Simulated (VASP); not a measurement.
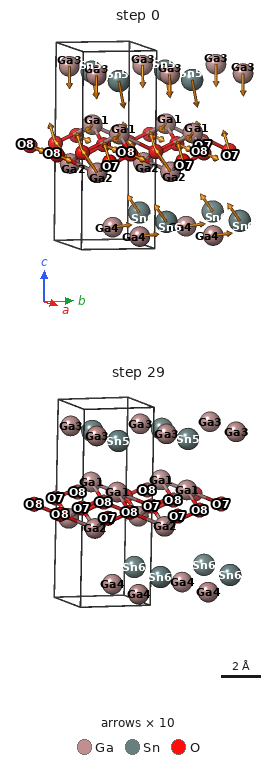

The structure of a crystal of Ga₂SnO (a generated structure, set up in P1) before (top) and after (bottom) a relaxation, at one scale. The orange arrows give the displacements (the part carried along by the change of the cell is left out), magnified 10 times.

Style: ball-and-stick. Shown: the cell of the calculation, repeated 2 × 2 × 1 with one cell outlined, slightly off an axis.

The run lets cell and atoms move.

Computed with Kohn-Sham DFT of a periodic cell, PBE, VASP PAW PBE potentials, recommended in VASP 6.6.1.

The input:
```
PREC = Normal
ENCUT = 520
EDIFF = 1E-5
ISMEAR = 0
SIGMA = 0.15
LREAL = Auto
LASPH = T
NELM = 80
ALGO = Fast
ISIF = 3
LWAVE = F
LCHARG = F
GGA = PE
IBRION = 2
NSW = 110
EDIFFG = -0.03
ISYM = 0
KPAR = 4
```

Command:
```bash
cat potpaw_PBE.64/Ga_d/POTCAR potpaw_PBE.64/Sn_d/POTCAR potpaw_PBE.64/O/POTCAR > POTCAR
mpirun -np 4 vasp_std > vasp.out
```

### What changed between the two?

The largest moves relative to the cell, 0.15 Å, are those of Ga2 and Sn5. Sn5 goes along [0 1 −2]. By element the largest moves are Sn 0.15 Å, Ga 0.15 Å, O 0.13 Å. Cell: a 4.004 → 3.871 Å (−3.3 %), b 4.076 → 3.871 Å (−5.0 %), c 10.417 → 10.390 Å (−0.3 %), α 91.9° → 90.1°, β 88.5° → 90.1°. Volume −8.3 %. Near-neighbour distances that change, for instance: Ga2–O8 2.391 → 2.098 Å, Ga1–O8 2.377 → 2.092 Å, Ga1–O7 2.270 → 2.090 Å, Ga2–O7 2.225 → 2.087 Å. Bond angles that change, for instance: Ga1–O8–Ga2 105.1° → 98.5°, O7–Ga1–O7 130.2° → 135.4°, Ga1–O7–Ga1 130.2° → 135.4°. The space group stays P1 (No. 1). After 29 geometry steps the energy has fallen by 0.864 eV per cell of the calculation. The largest force component goes from 1.3 to 0.026 eV/Å. The pressure goes from −4.25 to −0.04 GPa.

Limits of the set-up: layers or molecules are held without a dispersion correction, so any spacing between them is unreliable.

Timing: the PBE cell relaxation behind this (8 atoms in its input) took 8.2 min of wall time on 4 MPI ranks of Intel Xeon 6975P-C (Granite Rapids). The host was shared with other jobs.

A second look at the settings:

There is a warning in the output of the VASP run above:

```
You have a (more or less) 'small supercell' and for smaller cells
it is recommended to use the reciprocal-space projection scheme!
The real-space optimization is not efficient for small cells and it
is also less accurate ...
Therefore, set LREAL=.FALSE. in the INCAR file.
```

LREAL = Auto evaluates the projectors on a real-space grid. That approximation is meant to save time in large cells, and LREAL = .FALSE. avoids its error.

So the calculation was run again with this line in the INCAR, and nothing else changed:

```
LREAL = .FALSE.
```

The warning no longer appears.

|  | first run | second run |
| --- | --- | --- |
| relaxed length of the first cell vector (Å) | 3.871 | 3.875 |
| relaxed length of the second cell vector (Å) | 3.871 | 3.870 |
| relaxed length of the third cell vector (Å) | 10.390 | 10.402 |

Here the values hardly move, which could only be known by checking.

Both runs used VASP 6.6.1, the later one in a build with local bug fixes. The second took 45 min on one core of an Intel Xeon Platinum 8375C, on a shared host.
